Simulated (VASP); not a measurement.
## Run report: Ga4As3P, geometry relaxation (part 1 of 6)

System: Ga4As3P (Cm, 8 atoms in the cell).
Method: Kohn-Sham DFT of a periodic cell, PBEsol, VASP PAW PBE potentials, recommended, no spin polarisation (VASP 6.6.1).

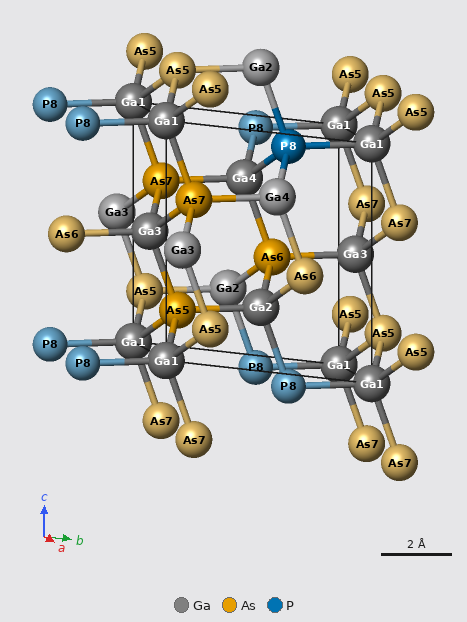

Figure 1. The structure as given in the input (ball-and-stick view of the cell of the calculation, seen slightly off an axis; neighbours outside the cell are drawn fainter; atoms are numbered from 1 in the order of the input). An atom can appear more than once, as a periodic image. Near neighbours in the periodic cell (some may lie outside the picture): Ga has 3 As at 2.46 Å and 1 P at 2.46 Å; Ga has 4 As at 2.46 Å; Ga has 2 As at 2.46 Å and 2 P at 2.46 Å; As has 4 Ga at 2.46 Å; P has 4 Ga at 2.46 Å.

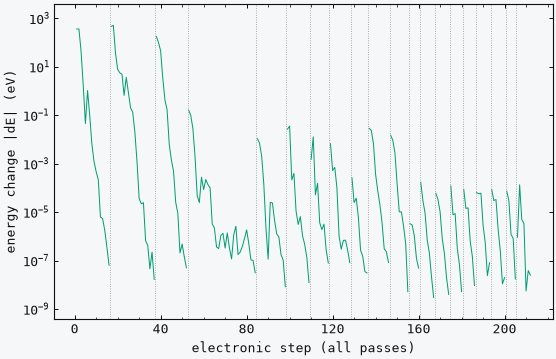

Figure 2. Convergence of the self-consistent field: energy change |dE| against the electronic step. Each stretch between dotted lines is the SCF of one geometry step of a relaxation. The 20 ionic steps take 5 to 32 electronic steps each. The density is held fixed in the first few steps, and dE rises again when its update begins.

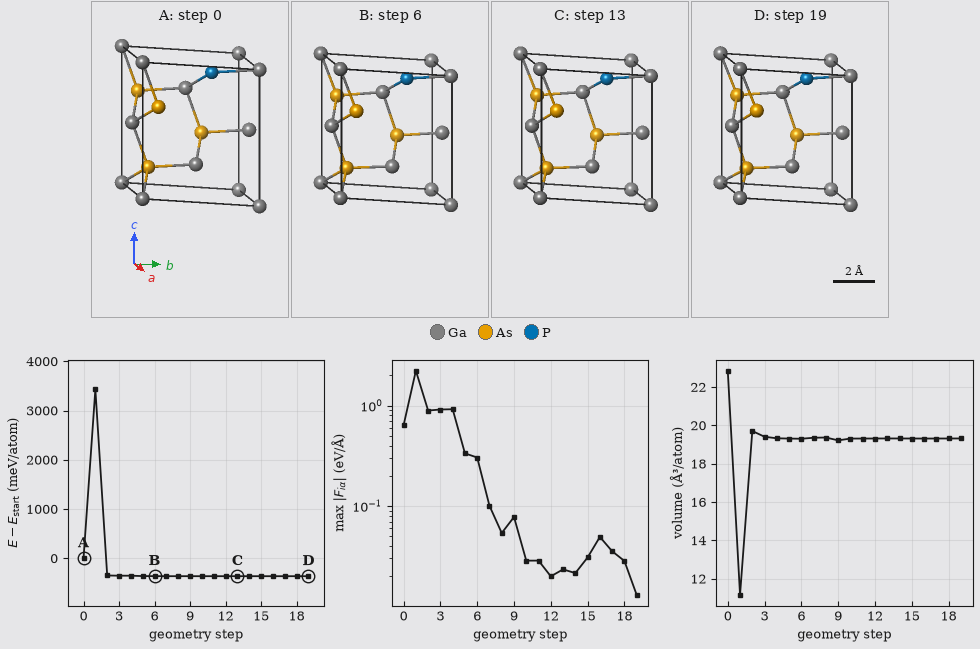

Figure 3. Frames of the relaxation (ball-and-stick view of the cell of the calculation, seen slightly off an axis) above the curves, on which the letters mark them (steps are counted from 0).

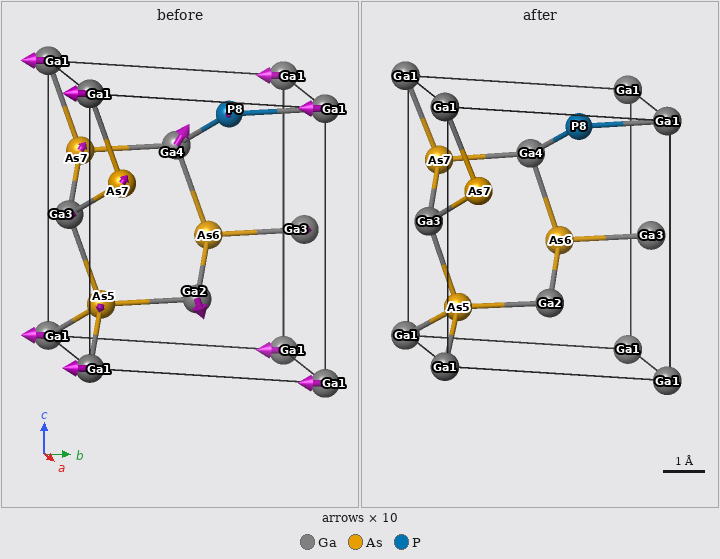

Figure 4. Before (left) and after (right) the relaxation, at one scale (ball-and-stick view of the cell of the calculation, seen slightly off an axis). The pink arrows give the displacements (without the part carried along by the change of the cell), magnified 10 times. The largest move relative to the cell is that of Ga1, 0.071 Å. By element the largest moves are Ga 0.071 Å, As 0.026 Å, P 0.011 Å. Cell: a 4.013 → 3.797 Å (−5.4 %), b 6.951 → 6.572 Å (−5.5 %), c 6.951 → 6.571 Å (−5.5 %). Volume −15.5 %. Among the contacts that change: Ga1–P8 2.458 → 2.260 Å, Ga2–P8 2.458 → 2.271 Å, Ga4–P8 2.458 → 2.283 Å, Ga1–As5 2.458 → 2.335 Å. Among the angles that change: Ga4–P8–Ga4 109.5° → 112.5°, P8–Ga4–P8 109.5° → 112.5°, As5–Ga1–As7 109.5° → 107.1°. The space group stays Cm (No. 8). After 19 geometry steps the energy has fallen by 363 meV per atom. Largest force component: 0.64 eV/Å at the start, 0.013 eV/Å at the end. (Atoms are counted from 1 in the order of the input.)

The input that produced these results follows, with the program's output.

**INCAR**
```
SYSTEM = Ga4As3P
PREC = Accurate
ENCUT = 200
EDIFF = 1E-7
ISMEAR = 0
SIGMA = 0.02
LREAL = .False.
LASPH = .True.
NELM = 100
ALGO = Normal
ISIF = 3
LWAVE = .False.
LCHARG = .False.
GGA = PS
IBRION = 2
NSW = 60
EDIFFG = -0.02
KPAR = 2
```

**KPOINTS**
```
regular mesh
0
Gamma
  7 7 4
  0 0 0
```

**POSCAR**
```
Ga4As3P
1.0
   -2.8377714100      2.8377714100      0.0000000000
   -2.8377714100     -5.6755428200      2.8377714100
    2.8377714100      2.8377714100      5.6755428200
Ga As P
4 3 1
Direct
    0.0000000000      0.0000000000      0.0000000000
    0.7500000000      0.5000000000      0.2500000000
    0.5000000000      0.0000000000      0.5000000000
    0.2500000000      0.5000000000      0.7500000000
    0.5625000000      0.1250000000      0.1875000000
    0.3125000000      0.6250000000      0.4375000000
    0.0625000000      0.1250000000      0.6875000000
    0.8125000000      0.6250000000      0.9375000000
```

Launch command:
```bash
cat potpaw_PBE.64/Ga_d/POTCAR potpaw_PBE.64/As/POTCAR potpaw_PBE.64/P/POTCAR > POTCAR
mpirun -np 2 vasp_std > vasp.out
```

**OSZICAR**
```
N       E                     dE             d eps       ncg     rms          rms(c)
DAV:   1     0.365989449957E+03    0.36599E+03   -0.21128E+04  5427   0.119E+03
DAV:   2     0.644216281523E+01   -0.35955E+03   -0.35062E+03  5764   0.313E+02
DAV:   3    -0.347836933715E+02   -0.41226E+02   -0.40362E+02  6148   0.956E+01
DAV:   4    -0.364034800039E+02   -0.16198E+01   -0.16118E+01  6421   0.194E+01
DAV:   5    -0.364488495033E+02   -0.45369E-01   -0.45321E-01  6323   0.280E+00    0.756E+00
DAV:   6    -0.354054684157E+02    0.10434E+01   -0.25702E+00  7262   0.184E+01    0.414E+00
DAV:   7    -0.353049016734E+02    0.10057E+00   -0.76975E-01  6815   0.556E+00    0.155E+00
DAV:   8    -0.352982726378E+02    0.66290E-02   -0.20045E-01  6594   0.459E+00    0.239E-01
DAV:   9    -0.352970436183E+02    0.12290E-02   -0.19319E-02  6658   0.279E+00    0.123E-01
DAV:  10    -0.352975116297E+02   -0.46801E-03   -0.42999E-03  5978   0.622E-01    0.779E-02
DAV:  11    -0.352977277463E+02   -0.21612E-03   -0.11895E-03  5710   0.352E-01    0.193E-02
DAV:  12    -0.352977340581E+02   -0.63118E-05   -0.12725E-04  6530   0.275E-01    0.127E-02
DAV:  13    -0.352977394481E+02   -0.53901E-05   -0.41841E-05  7285   0.569E-02    0.488E-03
DAV:  14    -0.352977412353E+02   -0.17871E-05   -0.90878E-06  6235   0.359E-02    0.259E-03
DAV:  15    -0.352977415895E+02   -0.35429E-06   -0.10859E-06  5698   0.197E-02    0.827E-04
DAV:  16    -0.352977415252E+02    0.64327E-07   -0.21602E-07  4221   0.674E-03
   1 F= -.35297742E+02 E0= -.35297742E+02  d E =-.352977E+02
       N       E                     dE             d eps       ncg     rms          rms(c)
DAV:   1    -0.499197085476E+03   -0.46390E+03   -0.37458E+03  6212   0.417E+02    0.188E+02
DAV:   2     0.152503104853E+02    0.51445E+03   -0.53766E+03  6488   0.147E+03    0.659E+01
DAV:   3    -0.214137502543E+02   -0.36664E+02   -0.23900E+03  7132   0.223E+02    0.370E+01
DAV:   4    -0.136224693535E+02    0.77913E+01   -0.46373E+02  6932   0.216E+02    0.310E+01
DAV:   5    -0.801485534676E+01    0.56076E+01   -0.56210E+01  6830   0.141E+02    0.361E+01
DAV:   6    -0.129935296216E+02   -0.49787E+01   -0.17366E+01  6932   0.670E+01    0.542E+01
DAV:   7    -0.123361164399E+02    0.65741E+00   -0.13430E+01  6760   0.284E+01    0.243E+01
DAV:   8    -0.867728408725E+01    0.36588E+01   -0.59419E+00  6798   0.662E+01    0.179E+01
DAV:   9    -0.780842112224E+01    0.86886E+00   -0.68131E+00  7392   0.481E+01    0.518E+00
DAV:  10    -0.801209226183E+01   -0.20367E+00   -0.11373E+00  5917   0.942E+00    0.779E+00
DAV:  11    -0.787816824352E+01    0.13392E+00   -0.38499E-01  6232   0.109E+01    0.154E+00
DAV:  12    -0.785762289043E+01    0.20545E-01   -0.14624E-01  7398   0.764E+00    0.162E+00
DAV:  13    -0.785638544257E+01    0.12374E-02   -0.42670E-02  5929   0.212E+00    0.570E-01
DAV:  14    -0.785642131778E+01   -0.35875E-04   -0.59716E-03  5954   0.966E-01    0.182E-01
DAV:  15    -0.785644353153E+01   -0.22214E-04   -0.54111E-04  6595   0.235E-01    0.726E-02
DAV:  16    -0.785641899063E+01    0.24541E-04   -0.12191E-04  7002   0.266E-01    0.199E-02
DAV:  17    -0.785641964933E+01   -0.65870E-06   -0.29100E-05  8495   0.946E-02    0.219E-02
DAV:  18    -0.785642006937E+01   -0.42005E-06   -0.99742E-06  6940   0.707E-02    0.123E-02
DAV:  19    -0.785642002391E+01    0.45458E-07   -0.11117E-06  6753   0.291E-02    0.167E-02
DAV:  20    -0.785641980164E+01    0.22227E-06   -0.10072E-06  7046   0.169E-02    0.169E-03
DAV:  21    -0.785641981829E+01   -0.16644E-07   -0.43805E-07  4620   0.960E-03
   2 F= -.78564198E+01 E0= -.78563554E+01  d E =0.274413E+02
       N       E                     dE             d eps       ncg     rms          rms(c)
DAV:   1    -0.187534948382E+03   -0.17968E+03   -0.42129E+03  5288   0.133E+03    0.668E+01
DAV:   2    -0.873353601491E+02    0.10020E+03   -0.30307E+02  6991   0.125E+02    0.370E+01
DAV:   3    -0.419596879976E+02    0.45376E+02   -0.68381E+01  6488   0.742E+01    0.748E+00
DAV:   4    -0.386809873656E+02    0.32787E+01   -0.86788E+00  6201   0.156E+01    0.285E+00
DAV:   5    -0.382531806358E+02    0.42781E+00   -0.36484E-01  7367   0.475E+00    0.155E+00
DAV:   6    -0.380874134646E+02    0.16577E+00   -0.11236E-01  6517   0.393E+00    0.358E-01
DAV:   7    -0.380810957205E+02    0.63177E-02   -0.48759E-02  7130   0.370E+00    0.144E-01
DAV:   8    -0.380825130448E+02   -0.14173E-02   -0.96292E-03  5573   0.118E+00    0.917E-02
DAV:   9    -0.380820214219E+02    0.49162E-03   -0.27744E-03  7162   0.877E-01    0.416E-02
DAV:  10    -0.380819959507E+02    0.25471E-04   -0.42549E-04  6232   0.296E-01    0.110E-02
DAV:  11    -0.380820048017E+02   -0.88510E-05   -0.88300E-05  7429   0.945E-02    0.118E-02
DAV:  12    -0.380820045951E+02    0.20666E-06   -0.16987E-05  5581   0.418E-02    0.641E-03
DAV:  13    -0.380820050754E+02   -0.48029E-06   -0.22740E-06  6860   0.350E-02    0.427E-03
DAV:  14    -0.380820049322E+02    0.14318E-06   -0.10582E-06  5095   0.190E-02    0.137E-03
DAV:  15    -0.380820048817E+02    0.50455E-07   -0.49890E-07  5034   0.790E-03
   3 F= -.38082005E+02 E0= -.38082005E+02  d E =-.278426E+01
       N       E                     dE             d eps       ncg     rms          rms(c)
DAV:   1    -0.382462260629E+02   -0.16422E+00   -0.19406E+00  6150   0.157E+01    0.212E+00
DAV:   2    -0.381469884920E+02    0.99238E-01   -0.25162E-01  6055   0.646E+00    0.994E-01
DAV:   3    -0.381187349484E+02    0.28254E-01   -0.42779E-02  6774   0.237E+00    0.190E-01
DAV:   4    -0.381167390101E+02    0.19959E-02   -0.10658E-02  6014   0.101E+00    0.144E-01
DAV:   5    -0.381167863052E+02   -0.47295E-04   -0.76348E-04  6735   0.234E-01    0.182E-01
DAV:   6    -0.381167614162E+02    0.24889E-04   -0.27424E-05  7348   0.306E-01    0.201E-01
DAV:   7    -0.381170393407E+02   -0.27792E-03   -0.10775E-03  6982   0.172E+00    0.449E-01
DAV:   8    -0.381171241967E+02   -0.84856E-04   -0.60055E-03  6672   0.349E+00    0.522E-01
DAV:   9    -0.381169023490E+02    0.22185E-03   -0.38021E-04  6901   0.559E-01    0.358E-01
DAV:  10    -0.381167653989E+02    0.13695E-03   -0.99899E-05  6999   0.539E-01    0.238E-01
DAV:  11    -0.381166653210E+02    0.10008E-03   -0.22524E-04  7236   0.836E-01    0.735E-02
DAV:  12    -0.381166685953E+02   -0.32742E-05   -0.87114E-05  6745   0.126E-01    0.415E-02
DAV:  13    -0.381166708039E+02   -0.22086E-05   -0.24138E-05  5570   0.316E-02    0.399E-02
DAV:  14    -0.381166704385E+02    0.36539E-06   -0.33664E-07  4156   0.133E-02    0.382E-02
DAV:  15    -0.381166701263E+02    0.31217E-06   -0.98430E-08  2987   0.930E-03    0.318E-02
DAV:  16    -0.381166712106E+02   -0.10843E-05   -0.14494E-06  5219   0.401E-02    0.103E-02
DAV:  17    -0.381166725352E+02   -0.13246E-05   -0.67344E-07  4414   0.349E-02    0.113E-02
DAV:  18    -0.381166728632E+02   -0.32795E-06   -0.32422E-07  3985   0.705E-03    0.114E-02
DAV:  19    -0.381166742474E+02   -0.13842E-05   -0.21522E-07  3379   0.300E-02    0.132E-02
DAV:  20    -0.381166745771E+02   -0.32972E-06   -0.12260E-07  2965   0.662E-03    0.136E-02
DAV:  21    -0.381166744609E+02    0.11624E-06   -0.92170E-08  2931   0.540E-03    0.127E-02
DAV:  22    -0.381166732927E+02    0.11682E-05   -0.74198E-07  4364   0.436E-02    0.112E-02
DAV:  23    -0.381166706800E+02    0.26127E-05   -0.34144E-06  7247   0.916E-02    0.791E-03
DAV:  24    -0.381166705034E+02    0.17657E-06   -0.58991E-07  4658   0.603E-03    0.770E-03
DAV:  25    -0.381166702806E+02    0.22288E-06   -0.42748E-08  2889   0.137E-02    0.755E-03
DAV:  26    -0.381166698996E+02    0.38095E-06   -0.32475E-07  4279   0.291E-02    0.712E-03
DAV:  27    -0.381166707031E+02   -0.80347E-06   -0.36350E-07  4354   0.196E-02    0.933E-03
DAV:  28    -0.381166688615E+02    0.18415E-05   -0.30843E-06  5376   0.780E-02    0.632E-03
DAV:  29    -0.381166683557E+02    0.50583E-06   -0.21255E-06  6442   0.513E-02    0.587E-03
DAV:  30    -0.381166682492E+02    0.10656E-06   -0.10523E-06  4719   0.130E-02    0.217E-03
DAV:  31    -0.381166681478E+02    0.10137E-06   -0.14054E-07  2915   0.851E-03    0.157E-03
DAV:  32    -0.381166681166E+02    0.31217E-07   -0.24176E-07  3981   0.558E-03
   4 F= -.38116668E+02 E0= -.38116668E+02  d E =-.281893E+01
       N       E                     dE             d eps       ncg     rms          rms(c)
DAV:   1    -0.381275276553E+02   -0.10860E-01   -0.13915E-01  6124   0.429E+00    0.563E-01
DAV:   2    -0.381204933114E+02    0.70343E-02   -0.17557E-02  6011   0.166E+00    0.266E-01
DAV:   3    -0.381184621138E+02    0.20312E-02   -0.31771E-03  6753   0.663E-01    0.487E-02
DAV:   4    -0.381183221714E+02    0.13994E-03   -0.72376E-04  5940   0.288E-01    0.372E-02
DAV:   5    -0.381183243132E+02   -0.21418E-05   -0.64842E-05  6932   0.790E-02    0.459E-02
DAV:   6    -0.381183241988E+02    0.11437E-06   -0.20650E-06  7250   0.449E-02    0.502E-02
DAV:   7    -0.381183495226E+02   -0.25324E-04   -0.15077E-04  6842   0.647E-01    0.626E-02
DAV:   8    -0.381183255207E+02    0.24002E-04   -0.37779E-05  6920   0.362E-01    0.417E-02
DAV:   9    -0.381183210340E+02    0.44867E-05   -0.77799E-06  7424   0.124E-01    0.282E-02
DAV:  10    -0.381183197695E+02    0.12645E-05   -0.16976E-06  5850   0.480E-02    0.180E-02
DAV:  11    -0.381183188272E+02    0.94235E-06   -0.13380E-06  5398   0.621E-02    0.777E-03
DAV:  12    -0.381183186519E+02    0.17529E-06   -0.78496E-07  4848   0.353E-02    0.225E-03
DAV:  13    -0.381183187576E+02   -0.10575E-06   -0.11126E-06  4657   0.695E-03    0.145E-03
DAV:  14    -0.381183187659E+02   -0.83055E-08   -0.39280E-08  2925   0.179E-03
   5 F= -.38118319E+02 E0= -.38118319E+02  d E =-.282058E+01
       N       E                     dE             d eps       ncg     rms          rms(c)
DAV:   1    -0.381449668351E+02   -0.26648E-01   -0.14542E+01  5946   0.187E+01    0.748E-01
DAV:   2    -0.381805097735E+02   -0.35543E-01   -0.36638E-01  7409   0.368E+00    0.196E-01
DAV:   3    -0.381802972448E+02    0.21253E-03   -0.10262E-02  6838   0.104E+00    0.120E-01
DAV:   4    -0.381798993579E+02    0.39789E-03   -0.16502E-03  6961   0.140E+00    0.459E-02
DAV:   5    -0.381799102738E+02   -0.10916E-04   -0.92136E-04  6243   0.381E-01    0.319E-02
DAV:   6    -0.381799133629E+02   -0.30891E-05   -0.19376E-04  7061   0.158E-01    0.193E-02
DAV:   7    -0.381799198666E+02   -0.65037E-05   -0.82023E-05  5692   0.110E-01    0.101E-02
DAV:   8    -0.381799188154E+02    0.10513E-05   -0.91391E-06  6877   0.824E-02    0.382E-03
DAV:   9    -0.381799192873E+02   -0.47192E-06   -0.52781E-06  6914   0.253E-02    0.155E-03
DAV:  10    -0.381799194235E+02   -0.13626E-06   -0.25539E-06  5857   0.346E-02    0.933E-04
DAV:  11    -0.381799194111E+02    0.12464E-07   -0.20258E-07  3314   0.111E-02
   6 F= -.38179919E+02 E0= -.38179919E+02  d E =-.616006E-01
       N       E                     dE             d eps       ncg     rms          rms(c)
DAV:   1    -0.381784156429E+02    0.15038E-02   -0.57450E+00  5943   0.117E+01    0.520E-01
DAV:   2    -0.381911536005E+02   -0.12738E-01   -0.13115E-01  7433   0.222E+00    0.121E-01
DAV:   3    -0.381911015385E+02    0.52062E-04   -0.37562E-03  6779   0.592E-01    0.782E-02
DAV:   4    -0.381909468812E+02    0.15466E-03   -0.59334E-04  7012   0.867E-01    0.290E-02
DAV:   5    -0.381909432356E+02    0.36455E-05   -0.26448E-04  6568   0.185E-01    0.216E-02
DAV:   6    -0.381909413393E+02    0.18963E-05   -0.40764E-05  7195   0.120E-01    0.125E-02
DAV:   7    -0.381909445195E+02   -0.31801E-05   -0.35206E-05  5501   0.422E-02    0.542E-03
DAV:   8    -0.381909442445E+02    0.27494E-06   -0.16746E-06  6515   0.408E-02    0.228E-03
DAV:   9    -0.381909443233E+02   -0.78737E-07   -0.89362E-07  6254   0.102E-02
   7 F= -.38190944E+02 E0= -.38190944E+02  d E =-.726256E-01
       N       E                     dE             d eps       ncg     rms          rms(c)
DAV:   1    -0.381976456044E+02   -0.67014E-02   -0.59400E-01  5528   0.481E+00    0.408E-01
DAV:   2    -0.381981709103E+02   -0.52531E-03   -0.49806E-02  6222   0.205E+00    0.192E-01
DAV:   3    -0.381974734717E+02    0.69744E-03   -0.47852E-03  7268   0.937E-01    0.719E-02
DAV:   4    -0.381973714305E+02    0.10204E-03   -0.87945E-04  6574   0.565E-01    0.223E-02
DAV:   5    -0.381973724673E+02   -0.10368E-05   -0.25856E-04  6069   0.251E-01    0.143E-02
DAV:   6    -0.381973727620E+02   -0.29469E-06   -0.97844E-05  6928   0.148E-01    0.727E-03
DAV:   7    -0.381973734407E+02   -0.67874E-06   -0.25370E-05  6875   0.766E-02    0.257E-03
DAV:   8    -0.381973741372E+02   -0.69642E-06   -0.92621E-06  5314   0.393E-02    0.136E-03
DAV:   9    -0.381973744031E+02   -0.26591E-06   -0.28132E-06  4582   0.195E-02    0.695E-04
DAV:  10    -0.381973744848E+02   -0.81760E-07   -0.78566E-07  4472   0.110E-02
   8 F= -.38197374E+02 E0= -.38197374E+02  d E =-.643016E-02
       N       E                     dE             d eps       ncg     rms          rms(c)
DAV:   1    -0.381976367185E+02   -0.26232E-03   -0.31534E-02  5520   0.110E+00    0.942E-02
DAV:   2    -0.381976615539E+02   -0.24835E-04   -0.26095E-03  6249   0.470E-01    0.442E-02
DAV:   3    -0.381976240892E+02    0.37465E-04   -0.25494E-04  7235   0.209E-01    0.165E-02
DAV:   4    -0.381976181181E+02    0.59711E-05   -0.45422E-05  6547   0.133E-01    0.525E-03
DAV:   5    -0.381976178497E+02    0.26840E-06   -0.12634E-05  6207   0.541E-02    0.335E-03
DAV:   6    -0.381976176983E+02    0.15132E-06   -0.45029E-06  6465   0.310E-02    0.165E-03
DAV:   7    -0.381976176632E+02    0.35170E-07   -0.11556E-06  4611   0.162E-02    0.540E-04
DAV:   8    -0.381976176938E+02   -0.30683E-07   -0.43324E-07  4245   0.819E-03
   9 F= -.38197618E+02 E0= -.38197618E+02  d E =-.667337E-02
       N       E                     dE             d eps       ncg     rms          rms(c)
```

(Continued in part 2 of 6.)

The PBEsol cell relaxation behind this (8 atoms in its input) took 15 min of wall time on 2 MPI ranks of Intel Xeon Platinum 8259CL (Skylake/Cascade Lake). The host was shared with other jobs, which can slow a run.

Follow-up:

A setting needs another look in the VASP run above. ENCUT = 200 eV lies below the default cutoff (ENMAX) of the Ga_d potential. An incomplete basis shows most in the stress, where it acts as a false pressure (Pulay stress), and so also in a relaxed cell. The usual choice for stresses is about 1.3 times the largest ENMAX.

The run was repeated with this line in the INCAR, and nothing else changed:

```
ENCUT = 380
```

|  | first run | second run |
| --- | --- | --- |
| relaxed volume per atom (Å³) | 19.32 | 21.96 |
| relaxed length of the first cell vector (Å) | 3.797 | 3.961 |
| relaxed length of the second cell vector (Å) | 6.572 | 6.859 |
| relaxed length of the third cell vector (Å) | 6.571 | 6.859 |
| gap on the k mesh (eV) | 1.10 | 0.73 |

With the change the relaxed volume per atom grows by 2.64 Å³ (14 %) and the gap falls by 0.37 eV. As far as this setting goes, the second run's values are the better ones. The other settings and the input cell are as before, and weren't tested. The table's cell vectors are those of the input file, which needn't be the axes named or drawn above.

Both runs used VASP 6.6.1, the later one in a build with local bug fixes that don't change this comparison. The second took 22 min on one core of an Intel Xeon 6975P-C, on a shared host.
